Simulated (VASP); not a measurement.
System: BiOBr, space group P4/nmm (No. 129), 6 atoms in the cell; a = 3.916 Å, c = 8.077 Å (tetragonal axes). Starting point: PBEsol, VASP PAW PBE potentials, release 64 (Bi_d_GW, Br_GW, O_GW), no spin polarisation, no spin-orbit coupling, 4×4×2 k mesh, 500 eV cutoff, Gaussian smearing of 0.01 eV (VASP). Many-body step: G0W0 with GW iterations 1, cutoff of the response function 120 eV, frequency points 50 and empty bands 369.

In PBEsol the smallest gap over these k points is 2.19 eV, with direct gaps of 2.27 eV at Z, 4.21 eV at R and 4.42 eV at X.

Q: What does G0W0 give?

A: Over the k points that were corrected, the smallest gap goes from 2.19 eV in PBEsol (R to Z) to 3.85 eV in G0W0 (X to Z), a change of +1.66 eV (+75 %). Counted from the valence top, the lowest empty level moves by +1.66 eV at Z, +1.85 eV at R and +1.89 eV at X; over the 12 points that were corrected the shifts run from +1.66 to +1.92 eV: a spread of 0.26 eV on a mean of 1.81 eV, so one scissor shift describes this level only roughly. The top filled level also moves against the valence top, by +0.26 eV at A. The quasiparticle weight (renormalisation factor) lies between 0.77 and 0.84 for the top filled and first empty levels.

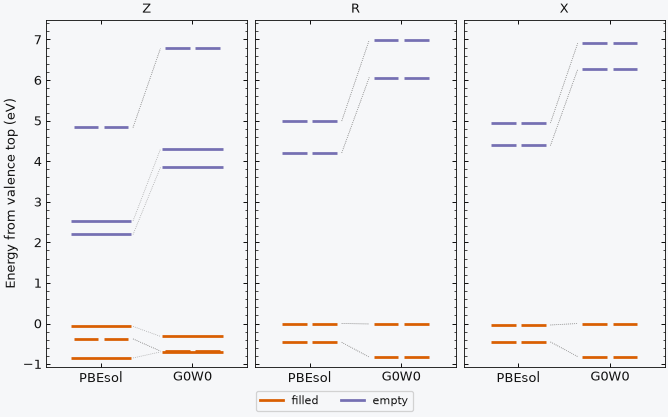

Levels at Z, R and X in PBEsol and in G0W0, each set counted from its own valence top.

```
k point  PBEsol direct gap (eV)  G0W0 direct gap (eV)
      Z                    2.27                  4.17
      R                    4.21                  6.07
      X                    4.42                  6.28
```

Bands, screening cutoff and mesh are small and nothing is extrapolated, so the quasiparticle values aren't converged. The PAW data sets were made with another functional. Spin-orbit coupling is left out, which matters for Bi and Br.

The VASP run behind this (6 atoms in its input) took 18 min of wall time on 4 MPI ranks of Intel Xeon Platinum 8488C (Sapphire Rapids). Launch command: `mpirun -np 4 vasp_std > vasp.out`. The host was shared with other jobs, which can slow a run.

Checking the settings:

There is a warning in the output of the VASP run above:

```
Automatic setting of frequency mesh for GW failed. Frequency mesh
properly not suitable for determining QP energies. Consider
increasing number of kpoints.
```

The frequency grid, with NOMEGA = 50 and OMEGAMAX left to VASP, is too coarse for a Kohn–Sham gap of 2.19 eV. The warning speaks of k-points, but it appears when OMEGAMAX/NOMEGA is more than about half the Kohn–Sham gap, and a denser frequency grid ends it on the same k mesh.

The run was repeated with these lines in the INCAR, and nothing else changed:

```
NOMEGA = 96
OMEGAMAX = 30
```

The warning no longer appears. A third run, with NOMEGA = 192, tests whether that is enough.

|  | first run | second run | third run |
| --- | --- | --- | --- |
| quasiparticle gap (eV) | 3.85 | 3.16 | 3.15 |
| least direct quasiparticle gap (eV) | 4.17 | 3.43 | 3.42 |

The coarse grid made the gap 0.69 eV wider than the second run's. Refining further moves it by only 0.01 eV, so about 3.15 eV is the value to keep from these settings. The k mesh, the bands and the response cutoff are unchanged, so this says nothing about their convergence.

All runs used VASP 6.6.1, the later ones in a build with local bug fixes that don't change this comparison. The second took 44 min on one core of an Intel Xeon 6975P-C, on a shared host.
